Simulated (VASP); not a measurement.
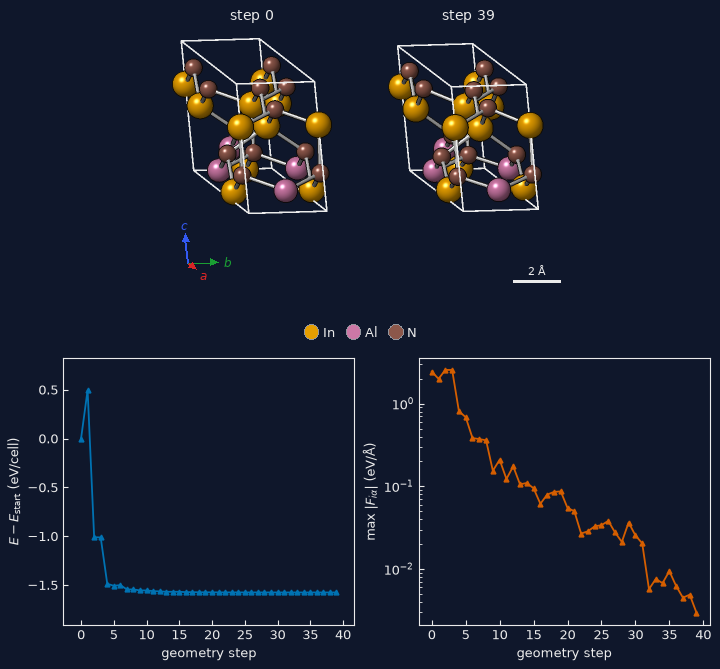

First and last geometry of a relaxation of a crystal of AlIn₃N₄ (a generated structure, set up in Cm), with the history of the run. Style: ball-and-stick. Shown: the conventional cell (2 times the calculation's cell), slightly off an axis. Lengths and directions refer to the drawn axes.

The run lets cell and atoms move.

These are results of Kohn-Sham DFT of a periodic cell, LDA, VASP PAW LDA potentials, recommended in VASP, not measurements.

Input file:
```
SYSTEM = AlIn3N4
PREC = Accurate ; ENCUT = 300
EDIFF = 1E-6 ; ISMEAR = 0
SIGMA = 0.02 ; LREAL = .False.
LASPH = .True. ; NELM = 100
ALGO = Fast ; ISIF = 3
LWAVE = .False. ; LCHARG = .False.
GGA = CA ; IBRION = 2
NSW = 40 ; EDIFFG = -0.005
KPAR = 2
```

Launched with:
```bash
cat potpaw_LDA.64/In_d/POTCAR potpaw_LDA.64/Al/POTCAR potpaw_LDA.64/N/POTCAR > POTCAR
mpirun -np 2 vasp_std > vasp.out
```

> What do the curves and the structures tell?

It converged. An N atom moves most relative to the cell: 0.21 Å along [2 0 −1]. By element the largest moves are N 0.21 Å, In 0.11 Å, Al 0.02 Å. The volume changes by −10.0 %, with a 12.579 → 12.239 Å (−2.7 %), b 3.451 → 3.312 Å (−4.0 %), c 5.978 → 5.757 Å (−3.7 %). Near-neighbour distances that change, for instance: Al–N 2.111 → 1.853 Å, Al–N 2.098 → 1.862 Å, Al–N 2.098 → 1.922 Å, In–N 2.111 → 2.053 Å. Bond angles that change, for instance: N–In–N 108.2° → 120.8°, In–N–In 108.2° → 98.6°, In–N–Al 108.2° → 117.8°. The space group stays Cm (No. 8). After 39 geometry steps the energy has fallen by 1.575 eV per cell of the calculation. Largest force component: 2.4 eV/Å at the start, 0.003 eV/Å at the end. The pressure goes from −18.56 to −0.04 GPa. At step 1 the optimiser overshot: the energy rose above the start, and later steps came back. The volume changes by over a tenth within one run on a fixed set of plane waves, so the end point should be relaxed again from the new cell.

Timing: the LDA cell relaxation behind this (8 atoms in its input) took 15 min of wall time on 2 MPI ranks of Intel Xeon Platinum 8488C (Sapphire Rapids). The host was shared, so the time is rough.

Checking the settings:

A setting needs another look in the VASP run above. ENCUT = 300 eV lies below the default cutoff (ENMAX) of the N potential. An incomplete basis shows most in the stress, where it acts as a false pressure (Pulay stress), and so also in a relaxed cell. The usual choice for stresses is about 1.3 times the largest ENMAX.

So the calculation was run again with this line in the INCAR, and nothing else changed:

```
ENCUT = 520
```

|  | first run | second run |
| --- | --- | --- |
| relaxed volume per atom (Å³) | 12.84 | 13.77 |
| relaxed length of the first cell vector (Å) | 3.312 | 3.390 |
| relaxed length of the second cell vector (Å) | 5.757 | 5.888 |
| relaxed length of the third cell vector (Å) | 6.340 | 6.494 |
| gap on the k mesh (eV) | 0.66 | 0.49 |

With the change the relaxed volume per atom grows by 0.93 Å³ (7.2 %) and the gap falls by 0.17 eV. As far as this setting goes, the second run's values are the better ones. The other settings and the input cell are as before, and weren't tested. The table's cell vectors are those of the input file, which needn't be the axes named or drawn above.

Both runs used VASP 6.6.1, the later one in a build with local bug fixes that don't change this comparison. The second took 16 min on one core of an Intel Xeon 6975P-C, on a shared host.
